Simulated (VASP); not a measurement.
# BN: geometry relaxation (part 3 of 4)

Continued. System: BN (P6₃/mmc, 4 atoms in the cell). Method: Kohn-Sham DFT of a periodic cell, PBE with D3(BJ), VASP PAW PBE potentials, recommended, no spin polarisation (VASP 6.6.1); cutoff 200 eV, 15×15×6 k-mesh, Gaussian smearing of 0.02 eV. The structure derives from an entry of the Crystallography Open Database.

Geometry of the input (Å; fractional positions):
```
2.4982  0.0000  0.0000
-1.2491  2.1635  0.0000
0.0000  0.0000  6.6357
B  0.3333  0.6667  0.2500
B  0.6667  0.3333  0.7500
N  0.3333  0.6667  0.7500
N  0.6667  0.3333  0.2500
```

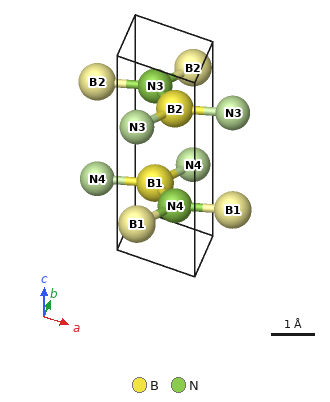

Figure 1. The geometry at step 7, counting from 0 (ball-and-stick view of the cell of the calculation, seen at an oblique angle; neighbours outside the cell are drawn fainter; atoms are numbered from 1 in the order of the input).

Parts of OUTCAR, continued:
```
 -----------------------------------------------------------------------------------
     -0.00000      1.05687      1.18061         0.000000     -0.000000      0.000000
      0.91528      0.52844      3.54184        -0.000000     -0.000000      0.000000
     -0.00000      1.05687      3.54184         0.000000      0.000000     -0.000000
      0.91528      0.52844      1.18061        -0.000000     -0.000000      0.000000
 -----------------------------------------------------------------------------------
    total drift:                               -0.000002      0.000001     -0.000000

  FREE ENERGIE OF THE ION-ELECTRON SYSTEM (eV)
  ---------------------------------------------------
  free  energy   TOTEN  =        -4.9785395105 eV

  energy  without entropy=       -4.9785395105  energy(sigma->0) =       -4.97853951

--------------------------------------- Ionic step        3  -------------------------------------------

 number of electron      16.0000051 magnetization

------------------------ aborting loop because EDIFF is reached ----------------------------------------

 Edisp (eV)   -0.66706

 E8    (eV) :    -0.1965

  FORCE on cell =-STRESS in cart. coord.  units (eV):
  Direction    XX          YY          ZZ          XY          YZ          ZX
  --------------------------------------------------------------------------------------
  -------------------------------------------------------------------------------------
  Total      -0.71916    -0.71916   -17.07054     0.00000    -0.00000     0.00000
  in kB     -38.28506   -38.28506  -908.76014     0.00000    -0.00000     0.00000
  external pressure =     -328.44 kB  Pullay stress =        0.00 kB

 VOLUME and BASIS-vectors are now :
 -----------------------------------------------------------------------------
  energy-cutoff  :      200.00
  volume of cell :       30.10
      direct lattice vectors                 reciprocal lattice vectors
     2.359998276 -0.000000000  0.000000000     0.423729123  0.244640124  0.000000000
    -1.179999138  2.043818456 -0.000000000     0.000000000  0.489280248  0.000000000
     0.000000000 -0.000000000  6.239568162     0.000000000  0.000000000  0.160267502

 POSITION                                       TOTAL-FORCE (eV/Angst)
 -----------------------------------------------------------------------------------
     -0.00000      1.36255      1.55989        -0.000000      0.000000      0.000000
      1.18000      0.68127      4.67968         0.000000     -0.000000      0.000000
     -0.00000      1.36255      4.67968        -0.000000      0.000000      0.000000
      1.18000      0.68127      1.55989         0.000000     -0.000000      0.000000
 -----------------------------------------------------------------------------------
    total drift:                               -0.000002      0.000001      0.000000

  FREE ENERGIE OF THE ION-ELECTRON SYSTEM (eV)
  ---------------------------------------------------
  free  energy   TOTEN  =       -36.8586990019 eV

  energy  without entropy=      -36.8586990019  energy(sigma->0) =      -36.85869900

[... ionic steps 4 to 12 ...]

--------------------------------------- Ionic step       13  -------------------------------------------

 number of electron      16.0000044 magnetization

------------------------ aborting loop because EDIFF is reached ----------------------------------------

 Edisp (eV)   -0.83426

 E8    (eV) :    -0.2480

  FORCE on cell =-STRESS in cart. coord.  units (eV):
  Direction    XX          YY          ZZ          XY          YZ          ZX
  --------------------------------------------------------------------------------------
  -------------------------------------------------------------------------------------
  Total       0.01616     0.01616     0.00378     0.00000    -0.00000     0.00000
  in kB       1.07403     1.07403     0.25101     0.00000    -0.00000     0.00000
  external pressure =        0.80 kB  Pullay stress =        0.00 kB

 VOLUME and BASIS-vectors are now :
 -----------------------------------------------------------------------------
  energy-cutoff  :      200.00
  volume of cell :       24.11
      direct lattice vectors                 reciprocal lattice vectors
     2.373508596  0.000000000 -0.000000000     0.421317202  0.243247600  0.000000000
    -1.186754298  2.055518736 -0.000000000    -0.000000000  0.486495201  0.000000000
    -0.000000000 -0.000000000  4.942260789     0.000000000  0.000000000  0.202336551

 POSITION                                       TOTAL-FORCE (eV/Angst)
 -----------------------------------------------------------------------------------
     -0.00000      1.37035      1.23557         0.000000      0.000000      0.000000
      1.18675      0.68517      3.70670        -0.000000      0.000000      0.000000
     -0.00000      1.37035      3.70670        -0.000000      0.000000      0.000000
      1.18675      0.68517      1.23557         0.000000     -0.000000      0.000000
 -----------------------------------------------------------------------------------
    total drift:                               -0.000002      0.000001      0.000000

  FREE ENERGIE OF THE ION-ELECTRON SYSTEM (eV)
  ---------------------------------------------------
  free  energy   TOTEN  =       -38.7679903743 eV

  energy  without entropy=      -38.7679903743  energy(sigma->0) =      -38.76799037

--------------------------------------- Ionic step       14  -------------------------------------------

 number of electron      16.0000044 magnetization

------------------------ aborting loop because EDIFF is reached ----------------------------------------

 Edisp (eV)   -0.83408

 E8    (eV) :    -0.2479

  FORCE on cell =-STRESS in cart. coord.  units (eV):
  Direction    XX          YY          ZZ          XY          YZ          ZX
  --------------------------------------------------------------------------------------
  -------------------------------------------------------------------------------------
  Total      -0.03249    -0.03249    -0.00795     0.00000     0.00000     0.00000
  in kB      -2.15787    -2.15787    -0.52821     0.00000     0.00000     0.00000
  external pressure =       -1.61 kB  Pullay stress =        0.00 kB

 VOLUME and BASIS-vectors are now :
 -----------------------------------------------------------------------------
  energy-cutoff  :      200.00
  volume of cell :       24.12
      direct lattice vectors                 reciprocal lattice vectors
     2.373835103  0.000000000  0.000000000     0.421259252  0.243214143  0.000000000
    -1.186917552  2.055801500  0.000000000    -0.000000000  0.486428286  0.000000000
    -0.000000000 -0.000000000  4.942913417    -0.000000000 -0.000000000  0.202309835

 POSITION                                       TOTAL-FORCE (eV/Angst)
 -----------------------------------------------------------------------------------
     -0.00000      1.37053      1.23573        -0.000000      0.000000      0.000000
      1.18692      0.68527      3.70719         0.000000      0.000000      0.000000
     -0.00000      1.37053      3.70719         0.000000     -0.000000      0.000000
      1.18692      0.68527      1.23573        -0.000000      0.000000      0.000000
 -----------------------------------------------------------------------------------
    total drift:                               -0.000002      0.000001      0.000000

  FREE ENERGIE OF THE ION-ELECTRON SYSTEM (eV)
  ---------------------------------------------------
  free  energy   TOTEN  =       -38.7679875535 eV

  energy  without entropy=      -38.7679875535  energy(sigma->0) =      -38.76798755

--------------------------------------- Ionic step       15  -------------------------------------------

 number of electron      16.0000044 magnetization

 Free energy of the ion-electron system (eV)
  ---------------------------------------------------
  ext. energy  EPLUGINS =         0.00000000
  ---------------------------------------------------
  free energy    TOTEN  =       -37.93378902 eV

  energy without entropy =      -37.93378902  energy(sigma->0) =      -37.93378902

 E-fermi :   6.5286     XC(G=0): -12.4133

 val. band max:        6.4155086148   @ k =   0.2667   0.2000   0.0000
 cond. band min:      10.5101039398   @ k =   0.4667   0.0667   0.3333
 fundamental gap:      4.0945953250
 Fermi energy:         6.5285663482

 k-point     1 :       0.0000    0.0000    0.0000
  band No.  band energies     occupation
      1     -13.8265      2.00000
      2     -11.9473      2.00000
      3      -3.1083      2.00000
      4       3.8976      2.00000
      5       5.2303      2.00000
      6       5.2303      2.00000
      7       5.6968      2.00000
      8       5.6968      2.00000
      9      14.9283      0.00000
     10      18.7846      0.00000
     11      18.7846      0.00000
     12      19.6789      0.00000

 k-point     2 :       0.0667    0.0000    0.0000
  band No.  band energies     occupation
      1     -13.7242      2.00000
      2     -11.8591      2.00000
      3      -2.9661      2.00000
      4       4.0209      2.00000
      5       4.8095      2.00000
      6       5.0196      2.00000
      7       5.3040      2.00000
      8       5.5076      2.00000
      9      15.1024      0.00000
     10      18.6595      0.00000
     11      19.2494      0.00000
     12      19.6612      0.00000

 k-point     3 :       0.1333   -0.0000    0.0000
  band No.  band energies     occupation
      1     -13.4200      2.00000
      2     -11.5989      2.00000
      3      -2.5558      2.00000
      4       3.7245      2.00000
      5       4.2332      2.00000
      6       4.3365      2.00000
      7       4.4789      2.00000
      8       5.0075      2.00000
      9      15.5440      0.00000
     10      18.3323      0.00000
     11      18.8585      0.00000
     12      19.7236      0.00000

 k-point     4 :       0.2000   -0.0000    0.0000
  band No.  band energies     occupation
      1     -12.9236      2.00000
      2     -11.1748      2.00000
      3      -1.8537      2.00000
      4       2.0039      2.00000
      5       2.4828      2.00000
      6       3.7856      2.00000
      7       4.3503      2.00000
      8       4.8332      2.00000
      9      16.0883      0.00000
     10      16.9511      0.00000
     11      17.9361      0.00000
     12      19.3361      0.00000

 k-point     5 :       0.2667   -0.0000    0.0000
  band No.  band energies     occupation
      1     -12.2500      2.00000
      2     -10.6245      2.00000
      3      -0.9386      2.00000
      4       0.0435      2.00000
      5       0.8147      2.00000
      6       3.0462      2.00000
      7       3.4639      2.00000
      8       5.3854      2.00000
      9      14.8022      0.00000
     10      16.6642      0.00000
     11      17.5630      0.00000
     12      18.1384      0.00000

 [... the levels of 18 k-points are left out ...]

 k-point    24 :       0.4000    0.2000    0.0000
  band No.  band energies     occupation
      1      -9.1994      2.00000
      2      -8.8257      2.00000
      3      -3.2913      2.00000
      4      -2.7352      2.00000
      5      -0.2225      2.00000
      6       0.2137      2.00000
      7       3.5136      2.00000
      8       5.7148      2.00000
      9      11.7240      0.00000
     10      14.0428      0.00000
     11      17.9261      0.00000
     12      20.6400      0.00000

 [... further k-points ...]

------------------------ aborting loop because EDIFF is reached ----------------------------------------

 Edisp (eV)   -0.83420

 E8    (eV) :    -0.2480

  FORCE on cell =-STRESS in cart. coord.  units (eV):
  Direction    XX          YY          ZZ          XY          YZ          ZX
  --------------------------------------------------------------------------------------
  -------------------------------------------------------------------------------------
  Total       0.00053     0.00053     0.00013    -0.00000    -0.00000    -0.00000
  in kB       0.03495     0.03495     0.00888    -0.00000    -0.00000    -0.00000
  external pressure =        0.03 kB  Pullay stress =        0.00 kB

 VOLUME and BASIS-vectors are now :
 -----------------------------------------------------------------------------
  energy-cutoff  :      200.00
  volume of cell :       24.12
      direct lattice vectors                 reciprocal lattice vectors
     2.373616727  0.000000000  0.000000000     0.421298009  0.243236519  0.000000000
    -1.186808363  2.055612380  0.000000000    -0.000000000  0.486473038  0.000000000
    -0.000000000 -0.000000000  4.942476923     0.000000000 -0.000000000  0.202327702

 POSITION                                       TOTAL-FORCE (eV/Angst)
 -----------------------------------------------------------------------------------
     -0.00000      1.37041      1.23562        -0.000000      0.000000      0.000000
      1.18681      0.68520      3.70686         0.000000     -0.000000      0.000000
     -0.00000      1.37041      3.70686         0.000000     -0.000000      0.000000
      1.18681      0.68520      1.23562         0.000000      0.000000      0.000000
 -----------------------------------------------------------------------------------
    total drift:                               -0.000002      0.000001      0.000000

  FREE ENERGIE OF THE ION-ELECTRON SYSTEM (eV)
  ---------------------------------------------------
  free  energy   TOTEN  =       -38.7679910785 eV

  energy  without entropy=      -38.7679910785  energy(sigma->0) =      -38.76799108

 reached required accuracy - stopping structural energy minimisation
```

CONTCAR:
```
BN
   1.00000000000000
     2.3736167267801767    0.0000000000000000    0.0000000000000000
    -1.1868083633900883    2.0556123803244204    0.0000000000000000
    -0.0000000000000000   -0.0000000000000000    4.9424769231111192
  B               N
     2     2
Direct
     0.3333333300000021    0.6666666699999979    0.2500000000000000
     0.6666666699999979    0.3333333300000021    0.7500000000000000
     0.3333333300000021    0.6666666699999979    0.7500000000000000
     0.6666666699999979    0.3333333300000021    0.2500000000000000

  0.00000000E+00  0.00000000E+00  0.00000000E+00
  0.00000000E+00  0.00000000E+00  0.00000000E+00
  0.00000000E+00  0.00000000E+00  0.00000000E+00
  0.00000000E+00  0.00000000E+00  0.00000000E+00
```

Trajectory as extended XYZ (Å, eV, eV/Å), 15 frames, from step=0 to step=14:
```
4
Lattice="2.4982 0.0000 0.0000 -1.2491 2.1635 0.0000 0.0000 0.0000 6.6357" Properties=species:S:1:pos:R:3:forces:R:3 step=0 energy=-34.23875
B     0.0000    1.4424    1.6589    0.0000   0.0000   0.0000
B     1.2491    0.7212    4.9768    0.0000   0.0000   0.0000
N     0.0000    1.4424    4.9768    0.0000   0.0000   0.0000
N     1.2491    0.7212    1.6589    0.0000   0.0000   0.0000
4
Lattice="1.8306 -0.0000 0.0000 -0.9153 1.5853 -0.0000 0.0000 -0.0000 4.7225" Properties=species:S:1:pos:R:3:forces:R:3 step=1 energy=-4.97854
B     0.0000    1.0569    1.1806    0.0000   0.0000   0.0000
B     0.9153    0.5284    3.5418    0.0000   0.0000   0.0000
N     0.0000    1.0569    3.5418    0.0000   0.0000   0.0000
N     0.9153    0.5284    1.1806    0.0000   0.0000   0.0000
4
Lattice="2.3600 -0.0000 0.0000 -1.1800 2.0438 -0.0000 0.0000 -0.0000 6.2396" Properties=species:S:1:pos:R:3:forces:R:3 step=2 energy=-36.85870
B     0.0000    1.3625    1.5599    0.0000   0.0000   0.0000
B     1.1800    0.6813    4.6797    0.0000   0.0000   0.0000
N     0.0000    1.3625    4.6797    0.0000   0.0000   0.0000
N     1.1800    0.6813    1.5599    0.0000   0.0000   0.0000
4
Lattice="2.3275 -0.0000 0.0000 -1.1638 2.0157 -0.0000 0.0000 -0.0000 6.1466" Properties=species:S:1:pos:R:3:forces:R:3 step=3 energy=-37.04578
B     0.0000    1.3438    1.5366    0.0000   0.0000   0.0000
B     1.1638    0.6719    4.6099    0.0000   0.0000   0.0000
N     0.0000    1.3438    4.6099    0.0000   0.0000   0.0000
N     1.1638    0.6719    1.5366    0.0000   0.0000   0.0000
4
Lattice="2.3098 -0.0000 0.0000 -1.1549 2.0003 -0.0000 0.0000 -0.0000 6.0956" Properties=species:S:1:pos:R:3:forces:R:3 step=4 energy=-37.07445
B     0.0000    1.3335    1.5239    0.0000   0.0000   0.0000
B     1.1549    0.6668    4.5717    0.0000   0.0000   0.0000
N     0.0000    1.3335    4.5717    0.0000   0.0000   0.0000
N     1.1549    0.6668    1.5239    0.0000   0.0000   0.0000
4
Lattice="2.3829 0.0000 -0.0000 -1.1914 2.0636 0.0000 -0.0000 -0.0000 4.8485" Properties=species:S:1:pos:R:3:forces:R:3 step=5 energy=-38.75196
B     0.0000    1.3758    1.2121    0.0000   0.0000   0.0000
B     1.1914    0.6879    3.6364    0.0000   0.0000   0.0000
N     0.0000    1.3758    3.6364    0.0000   0.0000   0.0000
N     1.1914    0.6879    1.2121    0.0000   0.0000   0.0000
4
Lattice="2.3775 0.0000 -0.0000 -1.1887 2.0590 0.0000 -0.0000 -0.0000 4.9405" Properties=species:S:1:pos:R:3:forces:R:3 step=6 energy=-38.76708
B     0.0000    1.3726    1.2351    0.0000   0.0000   0.0000
B     1.1887    0.6863    3.7054    0.0000   0.0000   0.0000
N     0.0000    1.3726    3.7054    0.0000   0.0000   0.0000
N     1.1887    0.6863    1.2351    0.0000   0.0000   0.0000
4
Lattice="2.3761 0.0000 -0.0000 -1.1881 2.0578 0.0000 -0.0000 -0.0000 4.9636" Properties=species:S:1:pos:R:3:forces:R:3 step=7 energy=-38.76690
B     0.0000    1.3719    1.2409    0.0000   0.0000   0.0000
B     1.1881    0.6859    3.7227    0.0000   0.0000   0.0000
N     0.0000    1.3719    3.7227    0.0000   0.0000   0.0000
N     1.1881    0.6859    1.2409    0.0000   0.0000   0.0000
4
Lattice="2.3668 0.0000 -0.0000 -1.1834 2.0497 -0.0000 -0.0000 0.0000 4.9411" Properties=species:S:1:pos:R:3:forces:R:3 step=8 energy=-38.76508
B     0.0000    1.3665    1.2353    0.0000   0.0000   0.0000
B     1.1834    0.6832    3.7058    0.0000   0.0000   0.0000
N     0.0000    1.3665    3.7058    0.0000   0.0000   0.0000
N     1.1834    0.6832    1.2353    0.0000   0.0000   0.0000
4
Lattice="2.3728 0.0000 -0.0000 -1.1864 2.0549 0.0000 -0.0000 0.0000 4.9555" Properties=species:S:1:pos:R:3:forces:R:3 step=9 energy=-38.76774
B     0.0000    1.3699    1.2389    0.0000   0.0000   0.0000
B     1.1864    0.6850    3.7166    0.0000   0.0000   0.0000
N     0.0000    1.3699    3.7166    0.0000   0.0000   0.0000
N     1.1864    0.6850    1.2389    0.0000   0.0000   0.0000
4
Lattice="2.3734 0.0000 -0.0000 -1.1867 2.0554 -0.0000 -0.0000 -0.0000 4.9446" Properties=species:S:1:pos:R:3:forces:R:3 step=10 energy=-38.76798
B     0.0000    1.3703    1.2361    0.0000   0.0000   0.0000
B     1.1867    0.6851    3.7084    0.0000   0.0000   0.0000
N     0.0000    1.3703    3.7084    0.0000   0.0000   0.0000
N     1.1867    0.6851    1.2361    0.0000   0.0000   0.0000
4
Lattice="2.3735 0.0000 -0.0000 -1.1868 2.0555 -0.0000 -0.0000 -0.0000 4.9420" Properties=species:S:1:pos:R:3:forces:R:3 step=11 energy=-38.76799
B     0.0000    1.3704    1.2355    0.0000   0.0000   0.0000
B     1.1868    0.6852    3.7065    0.0000   0.0000   0.0000
N     0.0000    1.3704    3.7065    0.0000   0.0000   0.0000
N     1.1868    0.6852    1.2355    0.0000   0.0000   0.0000
4
Lattice="2.3735 0.0000 -0.0000 -1.1868 2.0555 -0.0000 -0.0000 -0.0000 4.9423" Properties=species:S:1:pos:R:3:forces:R:3 step=12 energy=-38.76799
B     0.0000    1.3703    1.2356    0.0000   0.0000   0.0000
B     1.1868    0.6852    3.7067    0.0000   0.0000   0.0000
N     0.0000    1.3703    3.7067    0.0000   0.0000   0.0000
N     1.1868    0.6852    1.2356    0.0000   0.0000   0.0000
4
Lattice="2.3738 0.0000 0.0000 -1.1869 2.0558 0.0000 -0.0000 -0.0000 4.9429" Properties=species:S:1:pos:R:3:forces:R:3 step=13 energy=-38.76799
B     0.0000    1.3705    1.2357    0.0000   0.0000   0.0000
B     1.1869    0.6853    3.7072    0.0000   0.0000   0.0000
N     0.0000    1.3705    3.7072    0.0000   0.0000   0.0000
N     1.1869    0.6853    1.2357    0.0000   0.0000   0.0000
4
Lattice="2.3736 0.0000 0.0000 -1.1868 2.0556 0.0000 -0.0000 -0.0000 4.9425" Properties=species:S:1:pos:R:3:forces:R:3 step=14 energy=-38.76799
B     0.0000    1.3704    1.2356    0.0000   0.0000   0.0000
B     1.1868    0.6852    3.7069    0.0000   0.0000   0.0000
N     0.0000    1.3704    3.7069    0.0000   0.0000   0.0000
N     1.1868    0.6852    1.2356    0.0000   0.0000   0.0000
```

Timing: the PBE+D3(BJ) cell relaxation behind this (4 atoms in its input) needed 29 s on 4 MPI ranks of Intel Xeon Platinum 8259CL (Skylake/Cascade Lake). Launch command: `mpirun -np 4 vasp_std > vasp.out`. The host was shared, so the time is rough.

In VASP's log, the TOTEN of an electronic step leaves out the dispersion correction, which the final TOTEN includes.

Refining the calculation:

There is a fault in the input of the VASP run above. ENCUT = 200 eV lies below the default cutoff (ENMAX) of the N potential. An incomplete basis shows most in the stress, where it acts as a false pressure (Pulay stress), and so also in a relaxed cell. The usual choice for stresses is about 1.3 times the largest ENMAX.

So the calculation was run again with this line in the INCAR, and nothing else changed:

```
ENCUT = 520
```

|  | first run | second run |
| --- | --- | --- |
| relaxed volume per atom (Å³) | 6.03 | 8.96 |
| relaxed length of the first cell vector (Å) | 2.374 | 2.507 |
| relaxed length of the third cell vector (Å) | 4.942 | 6.586 |
| gap on the k mesh (eV) | 4.09 | 4.27 |

With the change the relaxed volume per atom grows by 2.93 Å³ (49 %) and the gap rises by 0.18 eV. As far as this setting goes, the second run's values are the better ones. The other settings and the input cell are as before, and weren't tested. The table's cell vectors are those of the input file, which needn't be the axes named or drawn above.

Both runs used VASP 6.6.1, the later one in a build with local bug fixes that don't change this comparison. The second took 147 s on one core of an Intel Xeon Platinum 8259CL, on a shared host.
